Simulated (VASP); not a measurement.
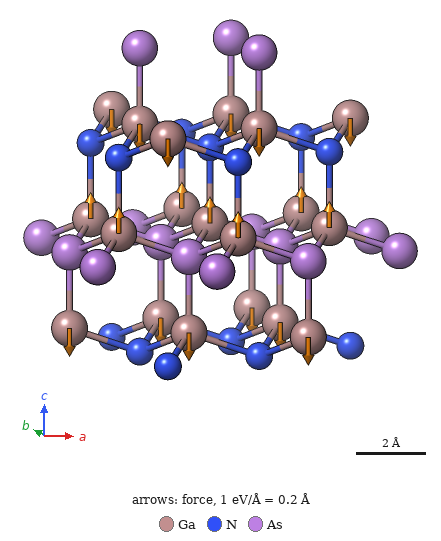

Starting geometry of crystalline Ga2AsN (a generated structure, set up in R3m) with the computed forces as orange arrows. A ball-and-stick model of the atoms within 5.8 Å of the atom that moves most (axes of the conventional cell (3 times the calculation's cell)), seen slightly off an axis. Lengths and directions refer to the drawn axes.

The run lets cell and atoms move.

Theory: Kohn-Sham DFT of a periodic cell, PBEsol, VASP PAW PBE potentials, recommended (VASP).

The input:
```
SYSTEM = Ga2AsN
PREC = Accurate
ENCUT = 200
EDIFF = 1E-7
ISMEAR = 0
SIGMA = 0.02
LREAL = .False.
LASPH = .True.
NELM = 60
ALGO = Normal
ISIF = 3
LWAVE = .False.
LCHARG = .False.
GGA = PS
IBRION = 2
NSW = 60
EDIFFG = -0.005
```

Command:
```bash
cat potpaw_PBE.64/Ga_d/POTCAR potpaw_PBE.64/N/POTCAR potpaw_PBE.64/As/POTCAR > POTCAR
mpirun -np 1 vasp_std > vasp.out
```

Q: Is this structure relaxed? If not, where do the atoms go?

A: It isn't relaxed: the largest force vector, on a Ga atom, is 4.21 eV/Å. The atoms end up moving mostly along the starting forces (cosine between the two patterns 0.93). The atom that moves furthest relative to the cell is a Ga atom (0.30 Å along +c). By element the largest moves are Ga 0.30 Å, As 0.10 Å, N 0.06 Å. The drawn cell changes as follows: a = b 3.626 → 3.336 Å (−8.0 %), c 17.766 → 16.850 Å (−5.2 %); the volume changes by −19.7 %. Near-neighbour distances that change, for instance: Ga–N 2.221 → 1.862 Å, Ga–N 2.221 → 1.964 Å, As–Ga 2.221 → 2.264 Å. Among the angles between lasting bonds that change: Ga–As–Ga 109.5° → 97.4°, As–Ga–As 109.5° → 97.4°, N–Ga–As 109.5° → 119.9°. The space group stays R3m (No. 160). Over 24 geometry steps the energy falls by 3.735 eV per cell of the calculation. Largest force component: 2.4 eV/Å at the start, 0.0026 eV/Å at the end. The pressure goes from −54.81 to 0.02 GPa. At step 1 the optimiser overshot: the energy rose above the start, and the next steps came back. The volume changes by over a tenth within one run on a fixed set of plane waves, so the end point should be relaxed again from the new cell. It ran on 1 thread of Intel(R) Xeon(R) 6975P-C (Granite Rapids), on a shared host.

Cost: the PBEsol cell relaxation behind this (4 atoms in its input) took 3.5 min on one MPI rank of Intel Xeon 6975P-C (Granite Rapids). The machine was shared with other jobs.

Follow-up:

There is a fault in the input of the VASP run above. ENCUT = 200 eV lies below the default cutoff (ENMAX) of the N potential. An incomplete basis shows most in the stress, where it acts as a false pressure (Pulay stress), and so also in a relaxed cell. The usual choice for stresses is about 1.3 times the largest ENMAX.

The run was repeated with this line in the INCAR, and nothing else changed:

```
ENCUT = 520
```

|  | first run | second run |
| --- | --- | --- |
| relaxed volume per atom (Å³) | 13.53 | 16.67 |
| relaxed length of the first cell vector (Å) | 3.336 | 3.576 |
| relaxed length of the third cell vector (Å) | 5.938 | 6.366 |

With the change the relaxed volume per atom grows by 3.14 Å³ (23 %). As far as this setting goes, the second run's values are the better ones. The other settings and the input cell are as before, and weren't tested. The table's cell vectors are those of the input file, which needn't be the axes named or drawn above.

Both runs used VASP 6.6.1, the later one in a build with local bug fixes that don't change this comparison. The second took 7.9 min on one core of an Intel Xeon 6975P-C, on a shared host.
